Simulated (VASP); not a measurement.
## AlGaN$_{2}$: geometry relaxation (part 2 of 5)

AlGaN$_{2}$ (P1, 16 atoms in the cell); Kohn-Sham DFT of a periodic cell, LDA, VASP PAW LDA potentials, recommended, no spin polarisation (VASP 6.6.1); cutoff 300 eV, 3×3×3 k-mesh, Gaussian smearing of 0.02 eV. 

Geometry of the input (Å; fractional positions):
```
3.1669  0.0000  5.0784
3.1669  0.0000  -5.0784
-3.1669  5.4852  0.0000
Ga 0.0830  0.5837  0.1667
Ga 0.5830  0.0837  0.1667
Ga 0.1663  0.1670  0.3333
Ga 0.1663  0.1670  0.8333
Al 0.0830  0.5837  0.6667
Al 0.5830  0.0837  0.6667
Al 0.6663  0.6670  0.3333
Al 0.6663  0.6670  0.8333
N  0.2737  0.3930  0.1667
N  0.2737  0.3930  0.6667
N  0.7737  0.8930  0.1667
N  0.7737  0.8930  0.6667
N  0.3570  0.9763  0.3333
N  0.8570  0.4763  0.3333
N  0.3570  0.9763  0.8333
N  0.8570  0.4763  0.8333
```

OSZICAR, continued:
```
DAV:   2    -0.122807359767E+03    0.79502E-05   -0.35467E-03  2192   0.644E-01    0.589E-02
DAV:   3    -0.122807293512E+03    0.66255E-04   -0.40364E-04  2728   0.151E-01    0.234E-02
DAV:   4    -0.122807279886E+03    0.13625E-04   -0.51285E-05  2640   0.103E-01    0.639E-03
DAV:   5    -0.122807280606E+03   -0.72002E-06   -0.19781E-05  2212   0.478E-02    0.405E-03
DAV:   6    -0.122807280848E+03   -0.24187E-06   -0.47206E-06  2384   0.313E-02    0.248E-03
DAV:   7    -0.122807280856E+03   -0.83546E-08   -0.76221E-07  1572   0.156E-02
  16 F= -.12280728E+03 E0= -.12280728E+03  d E =-.861189E-04
       N       E                     dE             d eps       ncg     rms          rms(c)
DAV:   1    -0.122807301835E+03   -0.20986E-04   -0.38012E-03  2058   0.388E-01    0.338E-02
DAV:   2    -0.122807301507E+03    0.32756E-06   -0.26992E-04  2192   0.178E-01    0.163E-02
DAV:   3    -0.122807296513E+03    0.49937E-05   -0.30525E-05  2720   0.428E-02    0.648E-03
DAV:   4    -0.122807295490E+03    0.10230E-05   -0.39867E-06  2640   0.296E-02    0.181E-03
DAV:   5    -0.122807295540E+03   -0.50119E-07   -0.15202E-06  2004   0.137E-02    0.113E-03
DAV:   6    -0.122807295558E+03   -0.17517E-07   -0.36078E-07  1510   0.899E-03
  17 F= -.12280730E+03 E0= -.12280730E+03  d E =-.100820E-03
       N       E                     dE             d eps       ncg     rms          rms(c)
DAV:   1    -0.122807316017E+03   -0.20477E-04   -0.11478E-02  1908   0.588E-01    0.403E-02
DAV:   2    -0.122807337187E+03   -0.21170E-04   -0.56582E-04  2280   0.223E-01    0.188E-02
DAV:   3    -0.122807332770E+03    0.44168E-05   -0.58265E-05  2332   0.488E-02    0.858E-03
DAV:   4    -0.122807331054E+03    0.17166E-05   -0.62422E-06  2840   0.473E-02    0.232E-03
DAV:   5    -0.122807331119E+03   -0.64900E-07   -0.23548E-06  2416   0.186E-02    0.137E-03
DAV:   6    -0.122807331145E+03   -0.26113E-07   -0.52115E-07  1576   0.819E-03
  18 F= -.12280733E+03 E0= -.12280733E+03  d E =-.355868E-04
       N       E                     dE             d eps       ncg     rms          rms(c)
DAV:   1    -0.122807331221E+03   -0.10225E-06   -0.77844E-06  2232   0.166E-02    0.126E-03
DAV:   2    -0.122807331228E+03   -0.74815E-08   -0.32477E-07  1640   0.730E-03
  19 F= -.12280733E+03 E0= -.12280733E+03  d E =-.356704E-04
       N       E                     dE             d eps       ncg     rms          rms(c)
DAV:   1    -0.122807333500E+03   -0.22793E-05   -0.22881E-03  1840   0.251E-01    0.147E-02
DAV:   2    -0.122807340055E+03   -0.65548E-05   -0.10842E-04  2240   0.871E-02    0.692E-03
DAV:   3    -0.122807339748E+03    0.30734E-06   -0.10158E-05  2376   0.199E-02    0.381E-03
DAV:   4    -0.122807339492E+03    0.25507E-06   -0.16313E-06  2920   0.158E-02    0.136E-03
DAV:   5    -0.122807339485E+03    0.71886E-08   -0.44795E-07  1584   0.774E-03
  20 F= -.12280734E+03 E0= -.12280734E+03  d E =-.825700E-05
```

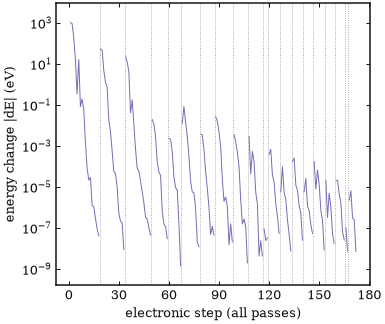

Figure 1. Convergence of the self-consistent field: energy change |dE| against the electronic step. Each stretch between dotted lines is the SCF of one geometry step of a relaxation. The 20 ionic steps take 2 to 18 electronic steps each. The density is held fixed in the first few steps, and dE rises again when its update begins.

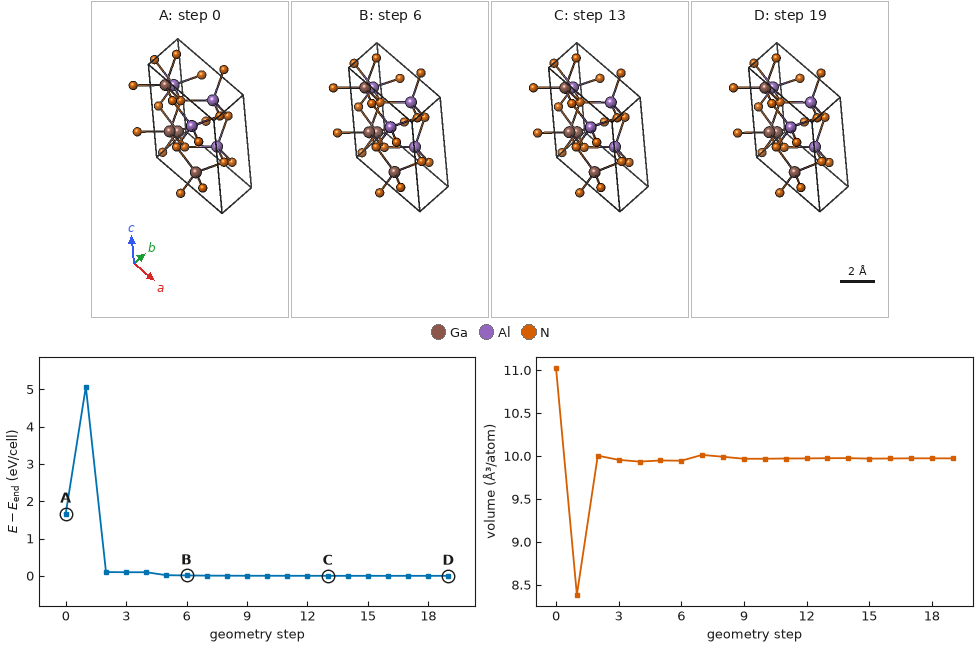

Figure 2. Frames of the relaxation (ball-and-stick view of the cell of the calculation, with bonded neighbours outside it, seen slightly off an axis) above the curves, on which the letters mark them (steps are counted from 0).

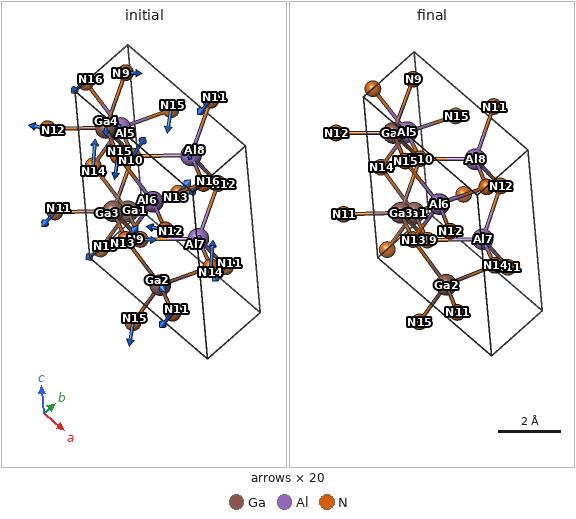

Figure 3. Before (left) and after (right) the relaxation, at one scale (ball-and-stick view of the cell of the calculation, with bonded neighbours outside it, seen slightly off an axis). The blue arrows give the displacements (without the part carried along by the change of the cell), magnified 20 times. The atom that moves furthest relative to the cell is N10 (0.059 Å). Largest moves by element: N 0.059 Å, Ga 0.022 Å, Al 0.017 Å. The volume changes by −9.6 %, with a = b 5.985 → 5.805 Å (−3.0 %), c 6.334 → 6.111 Å (−3.5 %), γ 116.1° → 116.5°. Distances before and after: Al6–N13 1.925 → 1.831 Å, Al5–N10 1.937 → 1.843 Å, Al5–N14 1.925 → 1.837 Å, Al6–N12 1.937 → 1.849 Å. Among the angles that change: Ga3–N10–Ga4 110.7° → 107.3°, Al5–N10–Al8 108.2° → 111.3°, Ga1–N14–Ga2 110.7° → 107.7°. The space group stays P1 (No. 1). The energy falls by 1.666 eV per cell of the calculation in 19 geometry steps. (Atoms are counted from 1 in the order of the input.)

Parts of OUTCAR:
```
EDIFF = 1E-7
   EDIFFG = -0.005
   ENCUT = 300
   GGA = CA
   IBRION = 2
   ISIF = 3
   ISMEAR = 0
   LASPH = True
   LREAL = False
   NELM = 100
   NSW = 40
   PREC = Accurate

 ion  position               nearest neighbor table
   1  0.083  0.584  0.167-  16 1.93  13 1.93  14 1.93   9 1.94   7 3.13   8 3.13   7 3.13
   2  0.583  0.084  0.167-  15 1.93  14 1.93  13 1.93  11 1.94   8 3.13   7 3.13   7 3.13
   3  0.166  0.167  0.333-  10 1.93  11 1.93   9 1.93  13 1.94   6 3.13   5 3.13
   4  0.166  0.167  0.833-   9 1.93  12 1.93  10 1.93  15 1.94   5 3.13   6 3.13   6 3.13   5 3.13

   5  0.083  0.584  0.667-  14 1.93  15 1.93  16 1.93  10 1.94   8 3.13   3 3.13   4 3.13   7 3.13
                             4 3.13   8 3.13   6 3.17   6 3.17
   6  0.583  0.084  0.667-  13 1.93  16 1.93  15 1.93  12 1.94   3 3.13   7 3.13   8 3.13   4 3.13
                             4 3.13   8 3.13   5 3.17   5 3.17
   7  0.666  0.667  0.333-  12 1.93   9 1.93  11 1.93  14 1.94   1 3.13   6 3.13   2 3.13   5 3.13
                             2 3.13   1 3.13   8 3.17   8 3.17
   8  0.666  0.667  0.833-  11 1.93  10 1.93  12 1.93  16 1.94   5 3.13   2 3.13   6 3.13   1 3.13
                             6 3.13   5 3.13   7 3.17   7 3.17
   9  0.274  0.393  0.167-   7 1.93   4 1.93   3 1.93   1 1.94
  10  0.274  0.393  0.667-   8 1.93   3 1.93   4 1.93   5 1.94
  11  0.774  0.893  0.167-   8 1.93   3 1.93   7 1.93   2 1.94
  12  0.774  0.893  0.667-   7 1.93   4 1.93   8 1.93   6 1.94
  13  0.357  0.976  0.333-   6 1.93   1 1.93   2 1.93   3 1.94
  14  0.857  0.476  0.333-   2 1.93   5 1.93   1 1.93   7 1.94
  15  0.357  0.976  0.833-   2 1.93   5 1.93   6 1.93   4 1.94
  16  0.857  0.476  0.833-   6 1.93   1 1.93   5 1.93   8 1.94

  LATTYP: Found a face centered orthorhombic cell.
 ALAT       =     6.3337818400
 B/A-ratio  =     1.6035843540
 C/A-ratio  =     1.7320507995

  Lattice vectors:

 A1 = (   0.0000000000,   5.4852159500,  -5.0783767300)
 A2 = (   3.1668909200,   5.4852159500,   0.0000000000)
 A3 = (   3.1668909200,   0.0000000000,  -5.0783767300)

Analysis of symmetry for initial positions (statically):
=====================================================================
 Subroutine PRICEL returns:
 Original cell was already a primitive cell.

 Routine SETGRP: Setting up the symmetry group for a
 face centered orthorhombic supercell.

 Subroutine GETGRP returns: Found  1 space group operations
 (whereof  1 operations were pure point group operations)
 out of a pool of  8 trial point group operations.

The static configuration has the point symmetry C_1 .

Analysis of symmetry for dynamics (positions and initial velocities):
=====================================================================
 Subroutine PRICEL returns:
 Original cell was already a primitive cell.

 Routine SETGRP: Setting up the symmetry group for a
 face centered orthorhombic supercell.

 Subroutine GETGRP returns: Found  1 space group operations
 (whereof  1 operations were pure point group operations)
 out of a pool of  8 trial point group operations.

The dynamic configuration has the point symmetry C_1 .

 Subroutine INISYM returns: Found  1 space group operations
 (whereof  1 operations are pure point group operations),
 and found     1 'primitive' translations

----------------------------------------------------------------------------------------

                                     Primitive cell

  volume of cell :     176.4338

  direct lattice vectors                    reciprocal lattice vectors
     3.166890920  0.000000000  5.078376730     0.157883556  0.091154114  0.098456658
     3.166890920  0.000000000 -5.078376730     0.157883556  0.091154114 -0.098456658
    -3.166890920  5.485215950  0.000000000     0.000000000  0.182308228  0.000000000

  length of vectors
     5.984906709  5.984906709  6.333781818     0.207195568  0.207195568  0.182308228

  position of ions in fractional coordinates (direct lattice)
     0.082976840  0.583689830  0.166666660
     0.582976840  0.083689840  0.166666660
     0.166310170  0.167023160  0.333333340
     0.166310170  0.167023160  0.833333340
     0.082976840  0.583689830  0.666666660
     0.582976840  0.083689840  0.666666660
     0.666310160  0.667023160  0.333333340
     0.666310160  0.667023160  0.833333340
     0.273689840  0.392976840  0.166666660
     0.273689840  0.392976840  0.666666660
     0.773689840  0.892976840  0.166666660
     0.773689840  0.892976840  0.666666660
     0.357023160  0.976310160  0.333333340
     0.857023160  0.476310160  0.333333340
     0.357023160  0.976310160  0.833333340
     0.857023160  0.476310160  0.833333340

  ion indices of the primitive-cell ions
   primitive index   ion index
                 1           1
                 2           2
                 3           3
                 4           4
                 5           5
                 6           6
                 7           7
                 8           8
                 9           9
                10          10
                11          11
                12          12
                13          13
                14          14
                15          15
                16          16

----------------------------------------------------------------------------------------

 KPOINTS: k-points

Automatic generation of k-mesh.
 Grid dimensions read from file:
 generate k-points for:    3    3    3

 Generating k-lattice:

  Cartesian coordinates                     Fractional coordinates (reciprocal lattice)
     0.052627852  0.030384705  0.032818886     0.333333333  0.000000000  0.000000000
     0.052627852  0.030384705 -0.032818886     0.000000000  0.333333333  0.000000000
     0.000000000  0.060769409  0.000000000     0.000000000  0.000000000  0.333333333

  Length of vectors
     0.069065189  0.069065189  0.060769409

  Shift w.r.t. Gamma in fractional coordinates (k-lattice)
     0.000000000  0.000000000  0.000000000

 Subroutine IBZKPT returns following result:
 ===========================================

 Found     14 irreducible k-points:

 Following reciprocal coordinates:
            Coordinates               Weight
  0.000000  0.000000  0.000000      1.000000
  0.333333  0.000000 -0.000000      2.000000
  0.000000  0.333333 -0.333333      2.000000
  0.000000 -0.333333  0.000000      2.000000
 -0.333333  0.000000  0.333333      2.000000
  0.333333  0.333333 -0.000000      2.000000
  0.333333  0.333333  0.333333      2.000000
 -0.333333  0.333333  0.000000      2.000000
  0.000000  0.000000  0.333333      2.000000
  0.333333  0.000000  0.333333      2.000000
  0.000000  0.333333  0.333333      2.000000
 -0.333333  0.333333  0.333333      2.000000
 -0.333333  0.333333 -0.333333      2.000000
 -0.333333 -0.333333  0.333333      2.000000
   k-points           NKPTS =     14   k-points in BZ     NKDIM =     14   number of bands    NBANDS=     62
   number of dos      NEDOS =    301   number of ions     NIONS =     16
   total plane-waves  NPLWV =  46656
   dimension x,y,z NGX =    36 NGY =   36 NGZ =   36
   dimension x,y,z NGXF=    72 NGYF=   72 NGZF=   72
   ions per type =               4   4   8
   NGX,Y,Z   is equivalent  to a cutoff of  10.00, 10.00,  9.45 a.u.
   NGXF,Y,Z  is equivalent  to a cutoff of  20.00, 20.00, 18.90 a.u.
 SYSTEM =  unknown system
   PREC   = accura    normal or accurate (medium, high low for compatibility)
   ISTART =      0    job   : 0-new  1-cont  2-samecut
   ICHARG =      2    charge: 1-file 2-atom 10-const
   ISPIN  =      1    spin polarized calculation?
   LNONCOLLINEAR =      F non collinear calculations
   LSORBIT =      F    spin-orbit coupling
   LASPH  =      T    aspherical Exc in radial PAW
   ENCUT  =  300.0 eV  22.05 Ry    4.70 a.u.   8.45  8.45  8.94*2*pi/ulx,y,z
   NELM   =    100;   NELMIN=  2; NELMDL= -5     # of ELM steps
   EDIFF  = 0.1E-06   stopping-criterion for ELM
   LREAL  =      F    real-space projection
   EDIFFG = -.5E-02   stopping-criterion for IOM
   NSW    =     40    number of steps for IOM
   IBRION =      2    ionic relax: 0-MD 1-quasi-New 2-CG
   NFREE  =      1    steps in history (QN), initial steepest desc. (CG)
   ISIF   =      3    stress and relaxation
   ISYM   =      2    0-nonsym 1-usesym 2-fastsym
   POTIM  = 0.5000    time-step for ionic-motion
   TEBEG  =    0.0;   TEEND  =   0.0 temperature during run
   PSTRESS=    0.0 pullay stress
   NELECT =     104.0000    total number of electrons
   NUPDOWN=      -1.0000    fix difference up-down
   EMIN   =  10.00;   EMAX   =-10.00  energy-range for DOS
   EFERMI =   0.00;   METHOD = LEGACY
   ISMEAR =     0;   SIGMA  =   0.02  broadening in eV -4-tet -1-fermi 0-gaus
   EFERMI_NEDOS =   21; number of points for ismear=-14 and -15
   IALGO  =     38    algorithm
   IMIX   =      4    mixing-type and parameters
     AMIX     =   0.40;   BMIX     =  1.00
     AMIX_MAG =   1.60;   BMIX_MAG =  1.00
  volume/ion in A,a.u.               =      11.03        74.41
  Fermi-wavevector in a.u.,A,eV,Ry     =   1.372646  2.593926 25.635530  1.884158
  Thomas-Fermi vector in A             =   2.498235
   LORBIT       =      0    0 simple, 1 ext, 2 COOP (PROOUT), +10 PAW based schemes
   GGA     = CA    functional components
   LHFCALC =     F    Hartree Fock is set to
   AEXX    =    0.0000 exact exchange contribution
   IVDW    =     0    specifies the selected vdW correction
   LEPSILON=     F    determine dielectric tensor
   LRPA    =     F    only Hartree local field effects (RPA)
 conjugate gradient relaxation of ions
 non-spin polarized calculation
 Gauss-broadening in eV      SIGMA  =   0.02
  energy-cutoff  :      300.00
  volume of cell :      176.43
 maximum number of plane-waves:      2121
 NGX is ok and might be reduce to    36
   NGX = 17   NGY = 17   NGZ = 17

--------------------------------------- Ionic step        1  -------------------------------------------

 number of electron     104.0000009 magnetization

 Free energy of the ion-electron system (eV)
  ---------------------------------------------------
  Ewald energy   TEWEN  =     -6739.05696306
  -Hartree energ DENC   =     -3347.88588643
  -exchange      EXHF   =         0.00000000
  -V(xc)+E(xc)   XCENC  =       249.89198391
  PAW double counting   =     12355.76177702   -13604.82437837
  entropy T*S    EENTRO =        -0.00000000
  eigenvalues    EBANDS =      -311.20617409
  Solvation  Ediel_sol  =         0.00000000
  ext. energy  EPLUGINS =         0.00000000
  ---------------------------------------------------
  free energy    TOTEN  =      -121.14153300 eV

  energy without entropy =     -121.14153300  energy(sigma->0) =     -121.14153300

------------------------ aborting loop because EDIFF is reached ----------------------------------------

  FORCE on cell =-STRESS in cart. coord.  units (eV):
  Direction    XX          YY          ZZ          XY          YZ          ZX
  --------------------------------------------------------------------------------------
  Ewald   -2208.61152 -2533.82364 -1996.63448  -218.57425     0.00001    -0.00000
  Hartree  1150.38098   849.54229  1347.96333  -199.78040     0.53105     0.32122
  E(xc)    -518.06903  -518.06923  -517.74940    -0.00008     0.00232     0.00124
  Local    -424.66945   201.45837  -835.97557   418.42797    -0.62105    -0.37270
  n-local    23.15024    23.15615    18.56783     0.00654    -0.03853    -0.02206
  augment   502.82243   502.78045   503.47891    -0.03041     0.04527     0.02577
  Kinetic  1107.49008  1107.32284  1115.36329    -0.09528     0.10768     0.06158
  Fock        0.00000     0.00000     0.00000     0.00000     0.00000     0.00000
  -------------------------------------------------------------------------------------
  Total      -29.7368549    -29.8633538    -27.2166710     -0.0459123      0.0267512      0.0150556
  in kB     -270.0373702   -271.1860945   -247.1518359     -0.4169246      0.2429253      0.1367186
  external PRESSURE =    -262.7917668 kB  Pullay stress =       0.0000000 kB

 VOLUME and BASIS-vectors are now :
```

(Continued in part 3 of 5.)

The LDA cell relaxation behind this (16 atoms in its input) took 18 min on one MPI rank of Intel Xeon Platinum 8488C (Sapphire Rapids). The command was `mpirun -np 1 vasp_std > vasp.out`. The host was shared with other jobs.

Checking the settings:

There is a fault in the input of the VASP run above. ENCUT = 300 eV lies below the default cutoff (ENMAX) of the N potential. An incomplete basis shows most in the stress, where it acts as a false pressure (Pulay stress), and so also in a relaxed cell. The usual choice for stresses is about 1.3 times the largest ENMAX.

The run was repeated with this line in the INCAR, all else as before:

```
ENCUT = 520
```

|  | first run | second run |
| --- | --- | --- |
| relaxed volume per atom (Å³) | 9.97 | 10.68 |
| relaxed length of the first cell vector (Å) | 5.805 | 5.946 |
| relaxed length of the third cell vector (Å) | 6.111 | 6.247 |
| gap on the k mesh (eV) | 3.63 | 3.18 |

With the change the relaxed volume per atom grows by 0.71 Å³ (7.1 %) and the gap falls by 0.45 eV. As far as this setting goes, the second run's values are the better ones. The other settings and the input cell are as before, and weren't tested.

Both runs used VASP 6.6.1, the later one in a build with local bug fixes that don't change this comparison. The second took 21 min on one core of an Intel Xeon 6975P-C, on a shared host.
